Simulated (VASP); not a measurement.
# Geometry relaxation, with input and output: C (part 2 of 3)

Continued. System: C (Fd-3m, 2 atoms in the cell). Method: Kohn-Sham DFT of a periodic cell, PBE, VASP PAW PBE potentials, recommended, no spin polarisation (VASP 6.6.1); cutoff 250 eV, 14×14×14 k-mesh, Gaussian smearing of 0.02 eV. The structure derives from an entry of the Crystallography Open Database.

Geometry of the input (Å; fractional positions):
```
0.0000  1.7834  1.7834
1.7834  0.0000  1.7834
1.7834  1.7834  0.0000
C  0.0000  0.0000  0.0000
C  0.2500  0.2500  0.2500
```

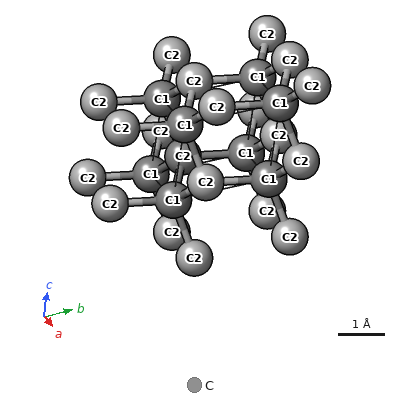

**Figure 1.** The geometry at step 1, counting from 0 (ball-and-stick view of the cell of the calculation, seen slightly off an axis; neighbours outside the cell are drawn fainter; atoms are numbered from 1 in the order of the input).

Parts of OUTCAR, continued
```
 k-point     3 :       0.1429    0.0000    0.0000
  band No.  band energies     occupation
      1     -11.2473      2.00000
      2       6.9105      2.00000
      3       8.9930      2.00000
      4       8.9930      2.00000
      5      16.7635      0.00000
      6      16.7635      0.00000
      7      17.1768      0.00000
      8      23.5127      0.00000

 k-point     4 :       0.2143    0.0000    0.0000
  band No.  band energies     occupation
      1     -10.5485      2.00000
      2       4.4652      2.00000
      3       8.3654      2.00000
      4       8.3654      2.00000
      5      17.6551      0.00000
      6      17.6551      0.00000
      7      17.9313      0.00000
      8      24.3184      0.00000

 k-point     5 :       0.2857    0.0000    0.0000
  band No.  band energies     occupation
      1      -9.5771      2.00000
      2       1.9935      2.00000
      3       7.9250      2.00000
      4       7.9250      2.00000
      5      18.2478      0.00000
      6      18.2694      0.00000
      7      18.2694      0.00000
      8      25.1441      0.00000

 [... the levels of 18 k-points are left out ...]

 k-point    24 :       0.2857    0.1429    0.0000
  band No.  band energies     occupation
      1      -9.7598      2.00000
      2       3.7870      2.00000
      3       6.4937      2.00000
      4       7.2435      2.00000
      5      15.9386      0.00000
      6      20.1477      0.00000
      7      20.3923      0.00000
      8      22.3067      0.00000

 [... further k-points ...]

------------------------ aborting loop because EDIFF is reached ----------------------------------------

  FORCE on cell =-STRESS in cart. coord.  units (eV):
  Direction    XX          YY          ZZ          XY          YZ          ZX
  --------------------------------------------------------------------------------------
  -------------------------------------------------------------------------------------
  Total       -3.2782697     -3.2782697     -3.2782697      0.0000000      0.0000000      0.0000000
  in kB     -463.0212168   -463.0212168   -463.0212168      0.0000000      0.0000000      0.0000000
  external PRESSURE =    -463.0212168 kB  Pullay stress =       0.0000000 kB

 VOLUME and BASIS-vectors are now :
 -----------------------------------------------------------------------------
  energy-cutoff  :      250.00
  volume of cell :       11.34
      direct lattice vectors                 reciprocal lattice vectors
     0.000000000  1.783370000  1.783370000    -0.280368067  0.280368067  0.280368067
     1.783370000  0.000000000  1.783370000     0.280368067 -0.280368067  0.280368067
     1.783370000  1.783370000  0.000000000     0.280368067  0.280368067 -0.280368067

 POSITION                                       TOTAL-FORCE (eV/Angst)
 -----------------------------------------------------------------------------------
      0.00000      0.00000      0.00000         0.000000     -0.000000     -0.000000
      0.89168      0.89168      0.89168        -0.000000      0.000000      0.000000
 -----------------------------------------------------------------------------------
    total drift:                               -0.000000     -0.000000     -0.000000

  FREE ENERGIE OF THE ION-ELECTRON SYSTEM (eV)
  ---------------------------------------------------
  free  energy   TOTEN  =       -18.4110789085 eV

  energy  without entropy=      -18.4110789085  energy(sigma->0) =      -18.41107891

--------------------------------------- Ionic step        2  -------------------------------------------

 number of electron       8.0000003 magnetization

------------------------ aborting loop because EDIFF is reached ----------------------------------------

  FORCE on cell =-STRESS in cart. coord.  units (eV):
  Direction    XX          YY          ZZ          XY          YZ          ZX
  --------------------------------------------------------------------------------------
  -------------------------------------------------------------------------------------
  Total        7.6349737      7.6349737      7.6349737      0.0000000      0.0000000      0.0000000
  in kB     1380.6789132   1380.6789132   1380.6789132      0.0000000      0.0000000      0.0000000
  external PRESSURE =    1380.6789132 kB  Pullay stress =       0.0000000 kB

 VOLUME and BASIS-vectors are now :
 -----------------------------------------------------------------------------
  energy-cutoff  :      250.00
  volume of cell :        8.86
      direct lattice vectors                 reciprocal lattice vectors
     0.000000000  1.642347851  1.642347851    -0.304442204  0.304442204  0.304442204
     1.642347851 -0.000000000  1.642347851     0.304442204 -0.304442204  0.304442204
     1.642347851  1.642347851 -0.000000000     0.304442204  0.304442204 -0.304442204

 POSITION                                       TOTAL-FORCE (eV/Angst)
 -----------------------------------------------------------------------------------
      1.64235      3.28470      1.64235         0.000000      0.000000      0.000000
      0.82117      0.82117      0.82117        -0.000000     -0.000000     -0.000000
 -----------------------------------------------------------------------------------
    total drift:                               -0.000000     -0.000000     -0.000000

  FREE ENERGIE OF THE ION-ELECTRON SYSTEM (eV)
  ---------------------------------------------------
  free  energy   TOTEN  =       -17.9391630453 eV

  energy  without entropy=      -17.9391630453  energy(sigma->0) =      -17.93916305

--------------------------------------- Ionic step        3  -------------------------------------------

 number of electron       7.9999995 magnetization

------------------------ aborting loop because EDIFF is reached ----------------------------------------

  FORCE on cell =-STRESS in cart. coord.  units (eV):
  Direction    XX          YY          ZZ          XY          YZ          ZX
  --------------------------------------------------------------------------------------
  -------------------------------------------------------------------------------------
  Total       -0.1951820     -0.1951820     -0.1951820      0.0000000      0.0000000     -0.0000000
  in kB      -29.7933726    -29.7933726    -29.7933726      0.0000000      0.0000000     -0.0000000
  external PRESSURE =     -29.7933726 kB  Pullay stress =       0.0000000 kB

 VOLUME and BASIS-vectors are now :
 -----------------------------------------------------------------------------
  energy-cutoff  :      250.00
  volume of cell :       10.50
      direct lattice vectors                 reciprocal lattice vectors
     0.000000000  1.737801732  1.737801732    -0.287719819  0.287719819  0.287719819
     1.737801732 -0.000000000  1.737801732     0.287719819 -0.287719819  0.287719819
     1.737801732  1.737801732 -0.000000000     0.287719819  0.287719819 -0.287719819

 POSITION                                       TOTAL-FORCE (eV/Angst)
 -----------------------------------------------------------------------------------
      0.00000     -0.00000      0.00000        -0.000000     -0.000000      0.000000
      0.86890      0.86890      0.86890         0.000000      0.000000     -0.000000
 -----------------------------------------------------------------------------------
    total drift:                               -0.000000     -0.000000     -0.000000

  FREE ENERGIE OF THE ION-ELECTRON SYSTEM (eV)
  ---------------------------------------------------
  free  energy   TOTEN  =       -18.5479846208 eV

  energy  without entropy=      -18.5479846208  energy(sigma->0) =      -18.54798462

--------------------------------------- Ionic step        4  -------------------------------------------

 number of electron       7.9999995 magnetization

------------------------ aborting loop because EDIFF is reached ----------------------------------------

  FORCE on cell =-STRESS in cart. coord.  units (eV):
  Direction    XX          YY          ZZ          XY          YZ          ZX
  --------------------------------------------------------------------------------------
  -------------------------------------------------------------------------------------
  Total       -0.0232498     -0.0232498     -0.0232498      0.0000000      0.0000000      0.0000000
  in kB       -3.5635624     -3.5635624     -3.5635624      0.0000000      0.0000000      0.0000000
  external PRESSURE =      -3.5635624 kB  Pullay stress =       0.0000000 kB

 VOLUME and BASIS-vectors are now :
 -----------------------------------------------------------------------------
  energy-cutoff  :      250.00
  volume of cell :       10.45
      direct lattice vectors                 reciprocal lattice vectors
     0.000000000  1.735422356  1.735422356    -0.288114302  0.288114302  0.288114302
     1.735422356 -0.000000000  1.735422356     0.288114302 -0.288114302  0.288114302
     1.735422356  1.735422356 -0.000000000     0.288114302  0.288114302 -0.288114302

 POSITION                                       TOTAL-FORCE (eV/Angst)
 -----------------------------------------------------------------------------------
      1.73542      3.47084      1.73542        -0.000000      0.000000     -0.000000
      0.86771      0.86771      0.86771         0.000000     -0.000000      0.000000
 -----------------------------------------------------------------------------------
    total drift:                               -0.000000     -0.000000     -0.000000

  FREE ENERGIE OF THE ION-ELECTRON SYSTEM (eV)
  ---------------------------------------------------
  free  energy   TOTEN  =       -18.5484347844 eV

  energy  without entropy=      -18.5484347844  energy(sigma->0) =      -18.54843478

--------------------------------------- Ionic step        5  -------------------------------------------

 number of electron       7.9999995 magnetization

------------------------ aborting loop because EDIFF is reached ----------------------------------------

  FORCE on cell =-STRESS in cart. coord.  units (eV):
  Direction    XX          YY          ZZ          XY          YZ          ZX
  --------------------------------------------------------------------------------------
  -------------------------------------------------------------------------------------
  Total        0.0463826      0.0463826      0.0463826      0.0000000     -0.0000000     -0.0000000
  in kB        7.1209809      7.1209809      7.1209809      0.0000000     -0.0000000     -0.0000000
  external PRESSURE =       7.1209809 kB  Pullay stress =       0.0000000 kB

 VOLUME and BASIS-vectors are now :
 -----------------------------------------------------------------------------
  energy-cutoff  :      250.00
  volume of cell :       10.44
      direct lattice vectors                 reciprocal lattice vectors
     0.000000000  1.734463403  1.734463403    -0.288273595  0.288273595  0.288273595
     1.734463403 -0.000000000  1.734463403     0.288273595 -0.288273595  0.288273595
     1.734463403  1.734463403 -0.000000000     0.288273595  0.288273595 -0.288273595

 POSITION                                       TOTAL-FORCE (eV/Angst)
 -----------------------------------------------------------------------------------
      0.00000     -0.00000      0.00000        -0.000000     -0.000000     -0.000000
      0.86723      0.86723      0.86723         0.000000      0.000000      0.000000
 -----------------------------------------------------------------------------------
    total drift:                                0.000000     -0.000000     -0.000000

  FREE ENERGIE OF THE ION-ELECTRON SYSTEM (eV)
  ---------------------------------------------------
  free  energy   TOTEN  =       -18.5484160162 eV

  energy  without entropy=      -18.5484160162  energy(sigma->0) =      -18.54841602

--------------------------------------- Ionic step        6  -------------------------------------------

 number of electron       7.9999995 magnetization

------------------------ aborting loop because EDIFF is reached ----------------------------------------

  FORCE on cell =-STRESS in cart. coord.  units (eV):
  Direction    XX          YY          ZZ          XY          YZ          ZX
  --------------------------------------------------------------------------------------
  -------------------------------------------------------------------------------------
  Total       -0.0759652     -0.0759652     -0.0759652      0.0000000     -0.0000000      0.0000000
  in kB      -11.6287610    -11.6287610    -11.6287610      0.0000000     -0.0000000      0.0000000
  external PRESSURE =     -11.6287610 kB  Pullay stress =       0.0000000 kB

 VOLUME and BASIS-vectors are now :
 -----------------------------------------------------------------------------
  energy-cutoff  :      250.00
  volume of cell :       10.47
      direct lattice vectors                 reciprocal lattice vectors
     0.000000000  1.736150425  1.736150425    -0.287993479  0.287993479  0.287993479
     1.736150425  0.000000000  1.736150425     0.287993479 -0.287993479  0.287993479
     1.736150425  1.736150425 -0.000000000     0.287993479  0.287993479 -0.287993479

 POSITION                                       TOTAL-FORCE (eV/Angst)
 -----------------------------------------------------------------------------------
      1.73615      1.73615      3.47230         0.000000      0.000000      0.000000
      0.86808      0.86808      0.86808        -0.000000     -0.000000     -0.000000
 -----------------------------------------------------------------------------------
    total drift:                                0.000000      0.000000     -0.000000

  FREE ENERGIE OF THE ION-ELECTRON SYSTEM (eV)
  ---------------------------------------------------
  free  energy   TOTEN  =       -18.5483720493 eV

  energy  without entropy=      -18.5483720493  energy(sigma->0) =      -18.54837205

--------------------------------------- Ionic step        7  -------------------------------------------

 number of electron       7.9999995 magnetization

 Free energy of the ion-electron system (eV)
  ---------------------------------------------------
  ext. energy  EPLUGINS =         0.00000000
  ---------------------------------------------------
  free energy    TOTEN  =       -18.54844135 eV

  energy without entropy =      -18.54844135  energy(sigma->0) =      -18.54844135

 E-fermi :  11.1214     XC(G=0): -13.6786

 val. band max:       10.9367002452   @ k =   0.0000   0.0000   0.0000
 cond. band min:      15.3364571177   @ k =   0.3571   0.3571   0.0000
 fundamental gap:      4.3997568725
 Fermi energy:        11.1213945360

 k-point     1 :       0.0000    0.0000    0.0000
  band No.  band energies     occupation
      1     -11.7099      2.00000
      2      10.9367      2.00000
      3      10.9367      2.00000
      4      10.9367      2.00000
      5      17.0631      0.00000
      6      17.0631      0.00000
      7      17.0631      0.00000
      8      26.0920      0.00000

 k-point     2 :       0.0714    0.0000    0.0000
  band No.  band energies     occupation
      1     -11.5599      2.00000
      2       9.9572      2.00000
      3      10.6790      2.00000
      4      10.6790      2.00000
      5      17.4098      0.00000
      6      17.4098      0.00000
      7      17.6573      0.00000
      8      26.1853      0.00000

 k-point     3 :       0.1429    0.0000    0.0000
  band No.  band energies     occupation
      1     -11.1108      2.00000
      2       7.9137      2.00000
      3      10.1278      2.00000
      4      10.1278      2.00000
      5      18.2433      0.00000
      6      18.2433      0.00000
      7      18.8324      0.00000
      8      26.4884      0.00000

 k-point     4 :       0.2143    0.0000    0.0000
  band No.  band energies     occupation
      1     -10.3707      2.00000
      2       5.3356      2.00000
      3       9.4470      2.00000
      4       9.4470      2.00000
      5      19.1809      0.00000
      6      19.1809      0.00000
      7      19.8202      0.00000
      8      26.9948      0.00000

 k-point     5 :       0.2857    0.0000    0.0000
  band No.  band energies     occupation
      1      -9.3410      2.00000
      2       2.7284      2.00000
      3       8.9448      2.00000
      4       8.9448      2.00000
      5      19.8076      0.00000
      6      19.8076      0.00000
      7      20.3543      0.00000
      8      27.4863      0.00000

 [... the levels of 18 k-points are left out ...]

 k-point    24 :       0.2857    0.1429    0.0000
  band No.  band energies     occupation
      1      -9.5359      2.00000
      2       4.6366      2.00000
      3       7.4098      2.00000
      4       8.3207      2.00000
      5      17.4070      0.00000
      6      22.1081      0.00000
      7      22.1403      0.00000
      8      24.2700      0.00000

 [... further k-points ...]

------------------------ aborting loop because EDIFF is reached ----------------------------------------

  FORCE on cell =-STRESS in cart. coord.  units (eV):
  Direction    XX          YY          ZZ          XY          YZ          ZX
  --------------------------------------------------------------------------------------
  -------------------------------------------------------------------------------------
  Total        0.0003174      0.0003174      0.0003174     -0.0000000     -0.0000000      0.0000000
  in kB        0.0486824      0.0486824      0.0486824     -0.0000000     -0.0000000      0.0000000
  external PRESSURE =       0.0486824 kB  Pullay stress =       0.0000000 kB

 VOLUME and BASIS-vectors are now :
 -----------------------------------------------------------------------------
  energy-cutoff  :      250.00
  volume of cell :       10.45
      direct lattice vectors                 reciprocal lattice vectors
     0.000000000  1.735097594  1.735097594    -0.288168229  0.288168229  0.288168229
     1.735097594  0.000000000  1.735097594     0.288168229 -0.288168229  0.288168229
     1.735097594  1.735097594 -0.000000000     0.288168229  0.288168229 -0.288168229

 POSITION                                       TOTAL-FORCE (eV/Angst)
 -----------------------------------------------------------------------------------
      0.00000      0.00000     -0.00000        -0.000000     -0.000000      0.000000
      0.86755      0.86755      0.86755         0.000000      0.000000     -0.000000
 -----------------------------------------------------------------------------------
    total drift:                               -0.000000     -0.000000     -0.000000

  FREE ENERGIE OF THE ION-ELECTRON SYSTEM (eV)
  ---------------------------------------------------
  free  energy   TOTEN  =       -18.5484413529 eV

  energy  without entropy=      -18.5484413529  energy(sigma->0) =      -18.54844135

 reached required accuracy - stopping structural energy minimisation
```

CONTCAR
```
C
   1.00000000000000
     0.0000000000000000    1.7350975937473623    1.7350975937473623
     1.7350975937473623    0.0000000000000000    1.7350975937473623
     1.7350975937473623    1.7350975937473623   -0.0000000000000000
  C
     2
Direct
     0.0000000000000000    0.0000000000000000    0.0000000000000000
     0.2500000000000000    0.2500000000000000    0.2500000000000000

  0.00000000E+00  0.00000000E+00  0.00000000E+00
  0.00000000E+00  0.00000000E+00  0.00000000E+00
```

Trajectory as extended XYZ (Å, eV, eV/Å), 7 frames, from step=0 to step=6
```
2
Lattice="0.0000 1.7834 1.7834 1.7834 0.0000 1.7834 1.7834 1.7834 0.0000" Properties=species:S:1:pos:R:3:forces:R:3 step=0 energy=-18.41108
C     0.0000    0.0000    0.0000    0.0000   0.0000   0.0000
C     0.8917    0.8917    0.8917    0.0000   0.0000   0.0000
2
Lattice="0.0000 1.6423 1.6423 1.6423 -0.0000 1.6423 1.6423 1.6423 -0.0000" Properties=species:S:1:pos:R:3:forces:R:3 step=1 energy=-17.93916
C     1.6423    3.2847    1.6423    0.0000   0.0000   0.0000
C     0.8212    0.8212    0.8212    0.0000   0.0000   0.0000
2
Lattice="0.0000 1.7378 1.7378 1.7378 -0.0000 1.7378 1.7378 1.7378 -0.0000" Properties=species:S:1:pos:R:3:forces:R:3 step=2 energy=-18.54798
C     0.0000    0.0000    0.0000    0.0000   0.0000   0.0000
C     0.8689    0.8689    0.8689    0.0000   0.0000   0.0000
```

(Continued in part 3 of 3.)

Run time: the PBE cell relaxation behind this (2 atoms in its input) needed 11 s of wall time on one MPI rank of Intel Xeon Platinum 8259CL (Skylake/Cascade Lake). Launch command: `mpirun -np 1 vasp_std > vasp.out`. The host was shared with other jobs.

A closer look at the VASP input:

There is a fault in the input of the VASP run above. ENCUT = 250 eV lies below the default cutoff (ENMAX) of the C potential. An incomplete basis shows most in the stress, where it acts as a false pressure (Pulay stress), and so also in a relaxed cell. The usual choice for stresses is about 1.3 times the largest ENMAX.

The run was repeated with this line in the INCAR, and nothing else changed:

```
ENCUT = 520
```

|  | first run | second run |
| --- | --- | --- |
| relaxed volume per atom (Å³) | 5.22 | 5.70 |
| relaxed length of the first cell vector (Å) | 2.454 | 2.527 |
| gap on the k mesh (eV) | 4.40 | 4.12 |

With the change the relaxed volume per atom grows by 0.48 Å³ (9.2 %) and the gap falls by 0.28 eV. As far as this setting goes, the second run's values are the better ones. The other settings and the input cell are as before, and weren't tested. The table's cell vectors are those of the input file, which needn't be the axes named or drawn above.

Both runs used VASP 6.6.1, the later one in a build with local bug fixes that don't change this comparison. The second took 7 s on one core of an Intel Xeon 6975P-C, on a shared host.
